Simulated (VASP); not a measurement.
## Geometry relaxation of MoN$_{2}$ (part 5 of 5)

The same run, continued: MoN$_{2}$ (R3m, 3 atoms in the cell); Kohn-Sham DFT of a periodic cell, PBE with D3(BJ), VASP PAW PBE potentials, recommended, no spin polarisation (VASP 6.6.1); cutoff 200 eV, 12×12×12 k-mesh, Gaussian smearing of 0.02 eV. 

Geometry of the input (Å; fractional positions):
```
1.4270  0.8239  5.3127
-1.4270  0.8239  5.3127
0.0000  -1.6478  5.3127
Mo 1.0000  0.0000  0.0000
N  0.2580  0.2580  0.2580
N  0.4020  0.4020  0.4020
```

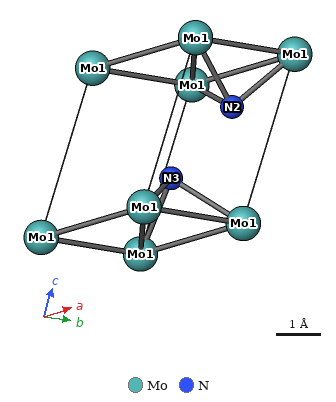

Fig. 1: The geometry at step 25, counting from 0 (ball-and-stick view of the reduced cell, seen at an oblique angle; atoms are numbered from 1 in the order of the input).

Trajectory as extended XYZ, continued:
```
3
Lattice="1.3430 0.7754 4.1301 -1.3430 0.7754 4.1301 0.0000 -1.5508 4.1301" Properties=species:S:1:pos:R:3:forces:R:3 step=23 energy=-31.76009
Mo    0.0000    0.0000   12.3470    0.0000   0.0000   0.0007
N     0.0000    0.0000    2.8829    0.0000   0.0000   0.0019
N     0.0000    0.0000    5.3383    0.0000   0.0000  -0.0026
3
Lattice="1.3430 0.7754 4.1302 -1.3430 0.7754 4.1302 0.0000 -1.5508 4.1302" Properties=species:S:1:pos:R:3:forces:R:3 step=24 energy=-31.76009
Mo    0.0000    0.0000   12.3470    0.0000   0.0000   0.0007
N     0.0000    0.0000    2.8829    0.0000   0.0000   0.0024
N     0.0000    0.0000    5.3383    0.0000   0.0000  -0.0031
3
Lattice="1.3431 0.7754 4.1301 -1.3431 0.7754 4.1301 0.0000 -1.5508 4.1301" Properties=species:S:1:pos:R:3:forces:R:3 step=25 energy=-31.76009
Mo    0.0000    0.0000   12.3469    0.0000   0.0000   0.0002
N     0.0000    0.0000    2.8829    0.0000   0.0000   0.0020
N     0.0000    0.0000    5.3382    0.0000   0.0000  -0.0021
3
Lattice="1.3431 0.7754 4.1300 -1.3431 0.7754 4.1300 0.0000 -1.5509 4.1300" Properties=species:S:1:pos:R:3:forces:R:3 step=26 energy=-31.76009
Mo    0.0000    0.0000   12.3467    0.0000   0.0000  -0.0008
N     0.0000    0.0000    2.8829    0.0000   0.0000   0.0010
N     0.0000    0.0000    5.3380    0.0000   0.0000  -0.0002
```

Key numbers:

| quantity | value |
| --- | --- |
| outcome | converged |
| space group (tolerance 0.01 Å) | R3m (160) |
| electrons treated | 24 |
| free energy | −31.7601 eV |
| dispersion energy | −1.1240 eV |
| Fermi energy | 10.691 eV |
| gap on the k-point mesh | none (metallic) |
| pressure | −0.01 GPa |
| final volume | 25.81 Å³ |
| largest force (length of the vector) at the end | 0.001 eV/Å |
| final cell | a = 4.412 Å, b = 4.412 Å, c = 4.412 Å, α = 35.45°, β = 35.45°, γ = 35.45° |
| wall time | 29 min |
| peak memory | 0.23 GiB |

Notes:

The volume changed by more than 5 % on the plane waves of the start, so the result carries a basis error; a second relaxation from the end is advised.

Hardware used: one MPI rank of Intel Xeon Platinum 8259CL (Skylake/Cascade Lake). The host was shared with other jobs.

Refining the calculation:

A setting needs another look in the VASP run above. ENCUT = 200 eV lies below the default cutoff (ENMAX) of the N potential. An incomplete basis shows most in the stress, where it acts as a false pressure (Pulay stress), and so also in a relaxed cell. The usual choice for stresses is about 1.3 times the largest ENMAX.

The run was repeated with this line in the INCAR, all else as before:

```
ENCUT = 520
```

|  | first run | second run |
| --- | --- | --- |
| relaxed volume per atom (Å³) | 8.60 | 10.51 |
| relaxed length of the first cell vector (Å) | 4.412 | 4.240 |

With the change the relaxed volume per atom grows by 1.91 Å³ (22 %). As far as this setting goes, the second run's values are the better ones. But the second run ends far from its input cell, whose plane waves it kept, so it should be relaxed again from there. The other settings and the input cell are as before, and weren't tested. The cell's angles change too, so the two relaxations may have reached different minima.

Both runs used VASP 6.6.1, the later one in a build with local bug fixes that don't change this comparison. The second took 148 min on one core of an Intel Xeon Platinum 8259CL, on a shared host.

The run was started with:

```sh
cat potpaw_PBE.64/Mo_sv/POTCAR potpaw_PBE.64/N/POTCAR > POTCAR
mpirun -np 1 vasp_std > vasp.out
```
